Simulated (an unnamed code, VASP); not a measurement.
# GaP: VASP beside the unnamed code, part 2 of 2

Wanted: the spread between two codes on one cell, functional and k mesh. The cell is taken from a series of VASP runs on this material, whose earlier steps may have relaxed, scaled or displaced it; both programs get it as it stands. Valence electrons are named where the data sets of a main pair hold unlike numbers.

VASP 6.6.1 and the unnamed code.

So far, gap on path (eV): step 4 (differences) 1.85.

### 5. VASP: band structure, r2SCAN, spin-orbit coupling

Level of this step: r2SCAN, spin-orbit coupling; plane waves and PAW (Ga_d, P) (VASP).

The same path points are solved in both programs, so levels can be compared one by one.

Input file INCAR:

```
SYSTEM = GaP
PREC = Accurate
ENCUT = 350
EDIFF = 1E-06
NELM = 100
ISMEAR = 0
SIGMA = 0.03
LREAL = .FALSE.
ALGO = Normal
METAGGA = R2SCAN
LASPH = .TRUE.
LNONCOLLINEAR = .TRUE.
MAGMOM = 0 0 0 0 0 0
NBANDS = 30
GGA_COMPAT = .FALSE.
LSORBIT = .TRUE.
LORBIT = 11
LWAVE = .FALSE.
LCHARG = .FALSE.
KPAR = 4
```

Input file POSCAR:

```
GaP
1.0
    0.0000000000      2.7252500000      2.7252500000
    2.7252500000      0.0000000000      2.7252500000
    2.7252500000      2.7252500000      0.0000000000
Ga P
1 1
Direct
    0.0000000000      0.0000000000      0.0000000000
    0.7500000000      0.7500000000      0.7500000000
```

Input file KPOINTS:

```
Automatic mesh
0
Gamma
6 6 6
0 0 0
```

Input file KPOINTS_OPT:

```
Line mode
10
Line-mode
Reciprocal
  0.00000000   0.00000000   0.00000000 GAMMA
  0.50000000   0.00000000   0.50000000 X

  0.50000000   0.00000000   0.50000000 X
  0.50000000   0.25000000   0.75000000 W

  0.50000000   0.25000000   0.75000000 W
  0.37500000   0.37500000   0.75000000 K

  0.37500000   0.37500000   0.75000000 K
  0.00000000   0.00000000   0.00000000 GAMMA

  0.00000000   0.00000000   0.00000000 GAMMA
  0.50000000   0.50000000   0.50000000 L

  0.50000000   0.50000000   0.50000000 L
  0.62500000   0.25000000   0.62500000 U

  0.62500000   0.25000000   0.62500000 U
  0.50000000   0.25000000   0.75000000 W

  0.50000000   0.25000000   0.75000000 W
  0.50000000   0.50000000   0.50000000 L

  0.50000000   0.50000000   0.50000000 L
  0.37500000   0.37500000   0.75000000 K

  0.62500000   0.25000000   0.62500000 U
  0.50000000   0.00000000   0.50000000 X
```

Potentials, in the order of the species: Ga_d and P (PBE family, release 64).

Command:

```
$ mpirun -np 4 vasp_ncl
```

Numbers of over 12 decimals in the logs are rounded to 6 here.

The program printed:

```text
[banner, memory and clock lines left out]
running    4 mpi-ranks, on    1 nodes
[...]
[... a notice as in an earlier step ...]

 LDA part: xc-table for (None), standard interpolation
 POSCAR, INCAR and KPOINTS ok, starting setup
[...]
entering main loop
       N       E                     dE             d eps       ncg     rms          rms(c)
DAV:   1     0.100340145761E+03    0.10034E+03   -0.69779E+03  1442   0.147E+03
DAV:   2    -0.883244772073E+01   -0.10917E+03   -0.10317E+03  1412   0.380E+02
DAV:   3    -0.232674207795E+02   -0.14435E+02   -0.14277E+02  1548   0.105E+02
DAV:   4    -0.237251464654E+02   -0.45773E+00   -0.45699E+00  1620   0.206E+01
[...]
DAV:  11    -0.214547539839E+02    0.14478E-04   -0.89324E-06  1842   0.394E-02    0.255E-02
DAV:  12    -0.214547542756E+02   -0.29168E-06   -0.17060E-05  1458   0.467E-02    0.322E-03
DAV:  13    -0.214547552036E+02   -0.92801E-06   -0.14041E-06  1516   0.191E-02
   1 F= -.21454755E+02 E0= -.21454755E+02  d E =-.105026E-24  mag=    -0.0000     0.0000    -0.0000
 Start KPOINTS_OPT (optional k-point list driver)
k-point batch [1-22\100]
       N       E                     dE             ncg
DAV:   1     0.227158200940E+03   -0.86401E+04     1462
DAV:   2    -0.214230855069E+04   -0.23695E+04     1408
DAV:   3    -0.243787955750E+04   -0.29557E+03     1608
DAV:   4    -0.244616227250E+04   -0.82827E+01     1650
DAV:   5    -0.244633934128E+04   -0.17707E+00     1634
DAV:   6    -0.244634811357E+04   -0.87723E-02     2020
DAV:   7    -0.244634818248E+04   -0.68907E-04     1678
DAV:   8    -0.244634818333E+04   -0.85308E-06     1382
[...]
k-point batch [89-100\100]
       N       E                     dE             ncg
DAV:   1     0.474442342546E+04   -0.63387E+04      802
DAV:   2     0.345056443271E+04   -0.12939E+04      754
DAV:   3     0.328110898335E+04   -0.16946E+03      860
DAV:   4     0.327596775862E+04   -0.51412E+01      866
DAV:   5     0.327586755125E+04   -0.10021E+00      910
DAV:   6     0.327586203888E+04   -0.55124E-02     1058
DAV:   7     0.327586194386E+04   -0.95021E-04      966
DAV:   8     0.327586194035E+04   -0.35149E-05      726
DAV:   9     0.327586194025E+04   -0.10293E-06      574
```

Hardware: 4 MPI ranks of Intel Xeon 6975P-C (Granite Rapids), shared host.

From OUTCAR (step 5):

```text
  Total       -0.0022150     -0.0022150     -0.0022150     -0.0000000      0.0000000      0.0000000
  in kB       -0.0876668     -0.0876668     -0.0876668     -0.0000000      0.0000000      0.0000000
  external PRESSURE =      -0.0876668 kB  Pullay stress =       0.0000000 kB

 POSITION                                       TOTAL-FORCE (eV/Angst)
 -----------------------------------------------------------------------------------
      0.00000      0.00000      0.00000        -0.000000     -0.000000      0.000000
      4.08788      4.08788      4.08788         0.000000      0.000000     -0.000000
 -----------------------------------------------------------------------------------
    total drift:                                0.000008      0.000008      0.000008

  FREE ENERGIE OF THE ION-ELECTRON SYSTEM (eV)
  ---------------------------------------------------
  free  energy   TOTEN  =       -21.4547552036 eV

  energy  without entropy=      -21.4547552036  energy(sigma->0) =      -21.45475520

 magnetization (x)
# of ion       s       p       d       tot
------------------------------------------
    1        0.000   0.000   0.000   0.000
    2        0.000   0.000   0.000   0.000
--------------------------------------------------
tot          0.000   0.000   0.000   0.000

 magnetization (y)
# of ion       s       p       d       tot
------------------------------------------
    1        0.000   0.000   0.000   0.000
    2        0.000   0.000   0.000   0.000
--------------------------------------------------
tot          0.000   0.000   0.000   0.000

 magnetization (z)
# of ion       s       p       d       tot
------------------------------------------
    1        0.000   0.000   0.000   0.000
    2       -0.000  -0.000   0.000  -0.000
--------------------------------------------------
tot         -0.000  -0.000   0.000  -0.000

[... 1 part as in an earlier step ...]

[... 2 further parts left out ...]
[key lines of the parts left out:]
E-fermi :   4.7025
```

The run ends at a pressure of -0.01 GPa.

### 6. The unnamed code: band structure, r2SCAN, spin-orbit coupling

The same cell, functional, mesh and smearing now go to the unnamed code, which takes its cutoff from its data sets.

The cell is taken from a series of VASP runs on this material, whose earlier steps may have relaxed, scaled or displaced it; both programs get it as it stands.

Input file input.yaml:

```yaml
crystal:
  lattice:
    - [0.0, 2.72525, 2.72525]
    - [2.72525, 0.0, 2.72525]
    - [2.72525, 2.72525, 0.0]
  atoms:
    - { symbol: Ga, position: [0.0, 0.0, 0.0] }
    - { symbol: P, position: [0.75, 0.75, 0.75] }
hamiltonian:
  xc: r2scan
  pseudopotentials: { kind: paw_fr }
magnetization:
  noncollinear: true
  spin_orbit: true
kpoints:
  mp_grid: { grid: [6, 6, 6] }
  band_path:
    path:
      - [0.0, 0.0, 0.0]
      - [0.16667, 0.0, 0.16667]
      - [0.33333, 0.0, 0.33333]
      - [0.44444, 0.0, 0.44444]
      - [0.5, 0.0, 0.5]
      - [0.5, 0.08333, 0.58333]
      - [0.5, 0.19444, 0.69444]
      - [0.5, 0.25, 0.75]
      - [0.45833, 0.29167, 0.75]
      - [0.40278, 0.34722, 0.75]
      - [0.375, 0.375, 0.75]
      - [0.20833, 0.20833, 0.41667]
      - [0.08333, 0.08333, 0.16667]
      - [0.0, 0.0, 0.0]
      - [0.22222, 0.22222, 0.22222]
      - [0.38889, 0.38889, 0.38889]
      - [0.51389, 0.47222, 0.51389]
      - [0.55556, 0.38889, 0.55556]
      - [0.61111, 0.27778, 0.61111]
      - [0.61111, 0.25, 0.63889]
      - [0.56944, 0.25, 0.68056]
      - [0.51389, 0.25, 0.73611]
      - [0.5, 0.27778, 0.72222]
      - [0.5, 0.38889, 0.61111]
      - [0.5, 0.47222, 0.52778]
      - [0.48611, 0.48611, 0.52778]
      - [0.43056, 0.43056, 0.63889]
      - [0.38889, 0.38889, 0.72222]
      - [0.59722, 0.19444, 0.59722]
      - [0.55556, 0.11111, 0.55556]
      - [0.5, 0.0, 0.5]
    npoints: 1
scf:
  occupations: { method: gaussian, width: 0.03 }
  n_extra_bands: 14
output:
  forces: true
  stress: true
  eigenvalues: true
```

Command:

```
$ dft run input.yaml --threads 2 --pin off --max-ram 4608MiB --backend cpu --events-out ev --progress --plain --runs-dir out
```

The program printed:

```text
[...]
non-collinear run that drives no moment, with spin-orbit: no starting moment large enough to seed its density (crystal.atoms[].spin), no starting occupations that ask for one, no magnetisation constraint and no magnetic field, so the semilocal B_xc is pinned to zero
Crystal: 2 atoms, lattice volume = 40.481 Å³
[...]
k-point 1: bands = [... 14 lower, 6.4880, 6.4880, 6.5452, 6.5495, 9.7310, 9.7310, 11.5961, 11.5961, ... 10 higher]
  k-point 2: bands = [... 14 lower, 5.9226, 5.9226, 5.9860, 5.9897, 9.1795, 9.1795, 12.0031, 12.0031, ... 10 higher]
  k-point 15: bands = [... 14 lower, 3.3873, 3.4031, 3.4991, 3.5426, 10.6734, 10.6983, 10.8855, 10.8978, ... 10 higher]
[key lines of the parts left out:]
SCF converged after 7 iterations
Magnetization: |M| = 0.0000 μB,  M = (+0.0000, +0.0000, +0.0000) μB
Free energy (F): -4547.756545 eV
Fermi energy:    7.870238 eV
P = ⅓ Tr σ = 0.0586 GPa (0.586 kbar)
```

It took 20 s on 2 threads of Arm Neoverse N1, shared host; peak memory 0.54 GiB; 38 s of CPU time.

### 7. Side by side

What differs besides the data sets and the points named for the pairs above, as far as they apply: spin-orbit coupling enters by fully relativistic files in the unnamed code and inside the spheres in VASP. Total energies have different zeros and are not compared.

Compared:

| quantity | unnamed code | VASP | difference |
| --- | --- | --- | --- |
| pressure (GPa) | 0.06 | -0.01 | +0.07 |
| gap over the path points (eV) | 1.821 | 1.828 | -0.007 |

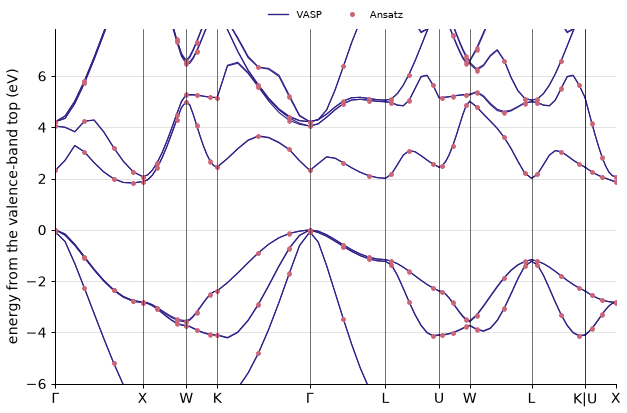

Bands from VASP (lines) and levels from the unnamed code (dots). Dots without a line are higher empty bands that the VASP plot leaves out.

Levels at points of the path, from each program's valence-band top (eV; 6 filled, then empty):

| k (reciprocal lattice) | unnamed code | VASP |
| --- | --- | --- |
| 0.000 0.000 0.000 | -0.08 -0.08 0.00 0.00 0.00 0.00 2.34 2.34 4.03 4.03 4.20 4.20 | -0.08 -0.08 0.00 0.00 0.00 0.00 2.32 2.32 4.05 4.05 4.22 4.22 |
| 0.167 0.000 0.167 | -2.27 -2.27 -1.09 -1.09 -1.05 -1.05 3.03 3.03 4.25 4.25 5.71 5.71 | -2.28 -2.28 -1.08 -1.08 -1.05 -1.05 3.04 3.04 4.24 4.24 5.73 5.73 |
| 0.333 0.000 0.333 | -5.18 -5.18 -2.36 -2.36 -2.34 -2.34 1.98 1.98 3.21 3.21 8.66 8.66 | -5.19 -5.19 -2.36 -2.36 -2.33 -2.33 1.99 1.99 3.21 3.21 8.69 8.69 |
| 0.444 0.000 0.444 | -6.71 -6.71 -2.79 -2.79 -2.77 -2.77 1.82 1.82 2.26 2.26 10.70 10.70 | -6.71 -6.71 -2.78 -2.78 -2.76 -2.76 1.83 1.83 2.27 2.27 10.74 10.74 |
| 0.500 0.000 0.500 | -6.99 -6.99 -2.84 -2.84 -2.82 -2.82 1.88 1.88 2.06 2.06 11.23 11.23 | -6.99 -6.99 -2.84 -2.84 -2.82 -2.82 1.88 1.88 2.07 2.07 11.27 11.27 |
| 0.500 0.083 0.583 | -6.94 -6.93 -3.10 -3.08 -3.06 -3.03 2.41 2.43 2.61 2.62 10.00 10.02 | -6.94 -6.93 -3.09 -3.08 -3.05 -3.03 2.42 2.44 2.62 2.63 10.03 10.05 |
| 0.500 0.194 0.694 | -6.80 -6.79 -3.65 -3.64 -3.52 -3.47 4.27 4.29 4.48 4.50 7.34 7.38 | -6.80 -6.79 -3.65 -3.63 -3.51 -3.47 4.27 4.30 4.50 4.51 7.35 7.41 |
| 0.500 0.250 0.750 | -6.77 -6.76 -3.75 -3.73 -3.60 -3.55 5.00 5.00 5.25 5.28 6.47 6.51 | -6.77 -6.76 -3.74 -3.73 -3.59 -3.54 5.01 5.01 5.26 5.29 6.48 6.53 |
| 0.458 0.292 0.750 | -6.77 -6.75 -3.92 -3.90 -3.23 -3.20 4.07 4.08 5.24 5.25 6.93 6.98 | -6.77 -6.75 -3.91 -3.90 -3.23 -3.20 4.08 4.09 5.25 5.26 6.95 6.99 |
| 0.403 0.347 0.750 | -6.77 -6.76 -4.10 -4.08 -2.52 -2.51 2.66 2.67 5.16 5.17 8.23 8.25 | -6.77 -6.76 -4.09 -4.07 -2.52 -2.51 2.67 2.68 5.17 5.18 8.26 8.28 |

Among the levels compared at these points, filled levels agree within 8 meV and empty ones within 38 meV. The unnamed code's pressure holds a Pulay correction of 0.04 GPa; VASP's holds none.

### 8. VASP: dielectric response, LDA

The response to a field tests empty states and converges slowly with the mesh.

Input file INCAR:

```
SYSTEM = GaP
PREC = Accurate
ENCUT = 350
EDIFF = 1E-08
NELM = 100
ISMEAR = 0
SIGMA = 0.01
LREAL = .FALSE.
ALGO = Normal
GGA = CA
NBANDS = 15
LORBIT = 11
LWAVE = .FALSE.
LCHARG = .FALSE.
KPAR = 4
LEPSILON = .TRUE.
```

POSCAR is that of step 5.

Input file KPOINTS:

```
Automatic mesh
0
Gamma
10 10 10
0 0 0
```

Potentials, in the order of the species: Ga_d and P (LDA family, release 64).

Command:

```
$ mpirun -np 4 vasp_std
```

The program printed:

```text
[banner, memory and clock lines left out]
running    4 mpi-ranks, on    1 nodes
[...]
LDA part: xc-table for (Slater(with rela. corr.)+CA(PZ))
 , standard interpolation
 POSCAR, INCAR and KPOINTS ok, starting setup
[...]
entering main loop
       N       E                     dE             d eps       ncg     rms          rms(c)
DAV:   1     0.681651646746E+02    0.68165E+02   -0.75252E+03  1440   0.139E+03
DAV:   2    -0.558507901613E+01   -0.73750E+02   -0.70830E+02  1564   0.266E+02
DAV:   3    -0.106772185668E+02   -0.50921E+01   -0.50757E+01  1781   0.614E+01
DAV:   4    -0.107586381097E+02   -0.81420E-01   -0.81396E-01  1746   0.840E+00
[...]
DAV:  12    -0.104424839309E+02    0.18544E-06   -0.47769E-07  1765   0.711E-03    0.456E-03
DAV:  13    -0.104424839127E+02    0.18191E-07   -0.18532E-07  1844   0.410E-03    0.800E-04
DAV:  14    -0.104424839131E+02   -0.43110E-09   -0.75156E-09  1246   0.108E-03
   1 F= -.10442484E+02 E0= -.10442484E+02  d E =-.275919E-11
[...]
Linear response to external field, progress :
  Direction:   2
       N       E                     dE             d eps       ncg     rms          rms(c)
RMM:   1    -0.143247313865E+00   -0.14325E+00    0.51271E+00  5614   0.822E+00
RMM:   2    -0.122062819473E+01   -0.10774E+01   -0.68663E-02 10208   0.176E+00    0.150E+00
RMM:   3    -0.117433812122E+01    0.46290E-01   -0.31627E-02 10285   0.102E+00    0.867E-01
RMM:   4    -0.119646387250E+01   -0.22126E-01   -0.27703E-02 10395   0.951E-01    0.157E-01
[...]
RMM:  11    -0.120687895796E+01    0.37028E-05   -0.58124E-08 10664   0.663E-04    0.776E-05
RMM:  12    -0.120687774453E+01    0.12134E-05   -0.15676E-07  7806   0.248E-04    0.313E-05
RMM:  13    -0.120687706135E+01    0.68319E-06   -0.34666E-08  4843   0.117E-04    0.416E-06
 change of polarisation eV/A/(eV/A) component  2 :     0.664     2.288     0.366
 dielectric tensor                  component  2 :     2.969    11.226     1.637
 Linear response to external field, progress :
  Direction:   3
       N       E                     dE             d eps       ncg     rms          rms(c)
RMM:   1    -0.143758624254E+00   -0.14376E+00    0.51220E+00  5615   0.822E+00
RMM:   2    -0.122064994249E+01   -0.10769E+01   -0.68520E-02 10206   0.176E+00    0.150E+00
[... the rest is left out ...]
```

OUTCAR, selected parts (step 8):

```text
  Total       -0.7062278     -0.7062278     -0.7062278     -0.0000000      0.0000000     -0.0000000
  in kB      -27.9515788    -27.9515788    -27.9515788     -0.0000000      0.0000000     -0.0000000
  external PRESSURE =     -27.9515788 kB  Pullay stress =       0.0000000 kB

 POSITION                                       TOTAL-FORCE (eV/Angst)
 -----------------------------------------------------------------------------------
      0.00000      0.00000      0.00000         0.000000     -0.000000     -0.000000
      4.08788      4.08788      4.08788        -0.000000      0.000000      0.000000
 -----------------------------------------------------------------------------------
    total drift:                                0.000000      0.000000     -0.000001

 MACROSCOPIC STATIC DIELECTRIC TENSOR (including local field effects in DFT)
 ------------------------------------------------------
          11.225571     0.000000     0.000000
          -0.000000    11.225571    -0.000000
          -0.000000    -0.000000    11.225571
 ------------------------------------------------------

[... 1 part as in an earlier step ...]

[... 1 further part left out ...]
```

The gap is read at the computed k points alone, so it is an upper bound if they miss the band edges. Energies printed during the response cycles are not total energies of the cell. The dielectric response converges more slowly with the mesh than energies do, so tensor and charges may still move on a finer one.

### 9. The unnamed code: dielectric response, LDA

The same cell, functional (in two slightly different forms) and mesh now go to the unnamed code, which takes its cutoff from its data sets.

The cell is taken from a series of VASP runs on this material, whose earlier steps may have relaxed, scaled or displaced it; both programs get it as it stands.

Input file input.yaml:

```yaml
crystal:
  lattice:
    - [0.0, 2.72525, 2.72525]
    - [2.72525, 0.0, 2.72525]
    - [2.72525, 2.72525, 0.0]
  atoms:
    - { symbol: Ga, position: [0.0, 0.0, 0.0] }
    - { symbol: P, position: [0.75, 0.75, 0.75] }
hamiltonian:
  xc: lda
  pseudopotentials: { kind: paw }
kpoints:
  mp_grid: { grid: [10, 10, 10] }
scf:
  occupations: { method: fixed }
dielectric:
  method: response
```

Command:

```
$ dft run input.yaml --threads 2 --pin off --max-ram 4608MiB --backend cpu --events-out ev --progress --plain --runs-dir out
```

The program printed:

```text
[...]
Crystal: 2 atoms, lattice volume = 40.481 Å³
Basis set: ecut = 420 eV, 749 PW (Γ), exchange–correlation on 54×54×54 points (8 copies of the dense FFT grid, shifted against one another)
Bands: 13, of which v1, the nominal top of the filled ones, is band 9 counted from 1 (8 counted from 0)
Symmetry: 24 space group operations
k-points: 171 of 1000 (irreducible under 4 space group operations, time reversal used)
[...]
site 0:
         2.10152   -0.00000   -0.00000
         0.00000    2.10152    0.00000
         0.00000    0.00000    2.10152
    site 1:
        -2.10152    0.00000    0.00000
        -0.00000   -2.10152   -0.00000
        -0.00000   -0.00000   -2.10152
  Z* charge neutrality: 1.119e-4 e pre-enforcement
  solved inside a basis spanned on kpoints, on 12×12×12 k-points transformed towards the longest dipole: ε∞ is read to err by 3.0e-2, Z* by 1.4e-2 e (field_mesh: kpoints solves on kpoints); Z* is corrected for what the basis lacks
[key lines of the parts left out:]
SCF converged after 8 iterations
Free energy (F): -4433.756375 eV
Fermi energy:    6.839723 eV
```

Elapsed: 58 s, on 2 threads; peak memory 0.62 GiB.

### 10. Differences

What differs besides the data sets and the points named for the pairs above, as far as they apply: the two LDA forms differ slightly; VASP's response is taken on the typed mesh, the unnamed code refines its own for the field response alone; the cutoff is 420 eV in the unnamed code and 350 eV in VASP; VASP's log shows a relativistic correction to its local exchange, the unnamed code's none. Total energies have different zeros and are not compared.

Both answers:

| quantity | unnamed code | VASP | difference |
| --- | --- | --- | --- |
| ε∞ xx | 10.92 | 11.23 | -2.75 % |
| ε∞ yy | 10.92 | 11.23 | -2.75 % |
| ε∞ zz | 10.92 | 11.23 | -2.75 % |
| Born charge of Ga1 (mean of the diagonal) (e) | 2.10 | 2.13 | -0.03 |
| Born charge of P2 (mean of the diagonal) (e) | -2.10 | -2.13 | +0.03 |

### 11. Outcome

- largest difference of a filled level at the path points (band structure, r2SCAN): 7.6 meV
- largest difference of a filled level at the path points (band structure, r2SCAN, spin-orbit coupling): 7.9 meV
- difference in ε∞ xx (dielectric response, LDA): -2.7 %

**Reading.** The difference in ε∞ xx is -2.7 % (dielectric response, LDA), within the 5 % picked in this series as the mark of a large difference. 3 further runs of this series are not shown here. How closely two codes agree says nothing of how well the functional describes the real material.

### Going back: too coarse a k mesh for the dielectric tensor

The dielectric tensor of VASP's dielectric run of GaP at LDA comes from a 10×10×10 mesh. It converges far more slowly with the k mesh than the energy does, because the transitions with the least energy weigh most and often lie in a small part of the zone. VASP doesn't warn of that, so only denser meshes can show it.

The rerun has a denser mesh.

KPOINTS:

```
Automatic mesh
0
Gamma
20 20 20
0 0 0
```

Before and after:

| run | k mesh | ε∞ xx | Born charge xx of the first Ga (e) | Born charge xx of the first P (e) |
| --- | --- | --- | --- | --- |
| first run | 10×10×10 | 11.226 | 2.134 | -2.134 |
| the same again | 10×10×10 | 11.226 | 2.134 | -2.134 |
| test | 15×15×15 | 10.872 | 2.116 | -2.116 |
| rerun | 20×20×20 | 10.840 | 2.114 | -2.114 |

The last step of the series changes these results by at most 0.033 in ε∞ and 0.002 e, which is about how well the rerun is converged in this setting. The first run was on 4 MPI ranks of Intel Xeon 6975P-C (Granite Rapids), shared host. The new runs used another build of VASP 6.6.1, on 4 MPI ranks of AMD EPYC (Zen 4) in a virtual machine, shared host.

ε∞ xx goes from 11.226 to 10.840 (-3.4 %). These values supersede the first ones. Other numbers and conclusions above still rest on the first settings, and may be off too.

Beside the unnamed code, whose run is unchanged and keeps its own mesh (differences are the unnamed code less VASP):

| quantity | unnamed code | VASP, first | VASP, rerun | difference, first | difference, rerun |
| --- | --- | --- | --- | --- | --- |
| ε∞ xx | 10.917 | 11.226 | 10.840 | -0.308 | +0.078 |
| mean Born charge of the first Ga (e) | 2.102 | 2.134 | 2.114 | -0.033 | -0.013 |
| mean Born charge of the first P (e) | -2.102 | -2.134 | -2.114 | +0.033 | +0.013 |

The rerun lies closer to the unnamed code in every row, so VASP's set-up was at least part of the first difference there.

[Lines on the potential files, build, host, timing and source positions are cut from VASP's logs without a mark.]

[Logs are printed without paths, hosts, clocks, repeated set-up lines and the standing remarks that a program may print on its own settings, such as how far it seeks lower states.]

[Hosts, paths, dates, database ids (printed as entryN), source tags and the programs' standing remarks are cut or masked in the printed files.]
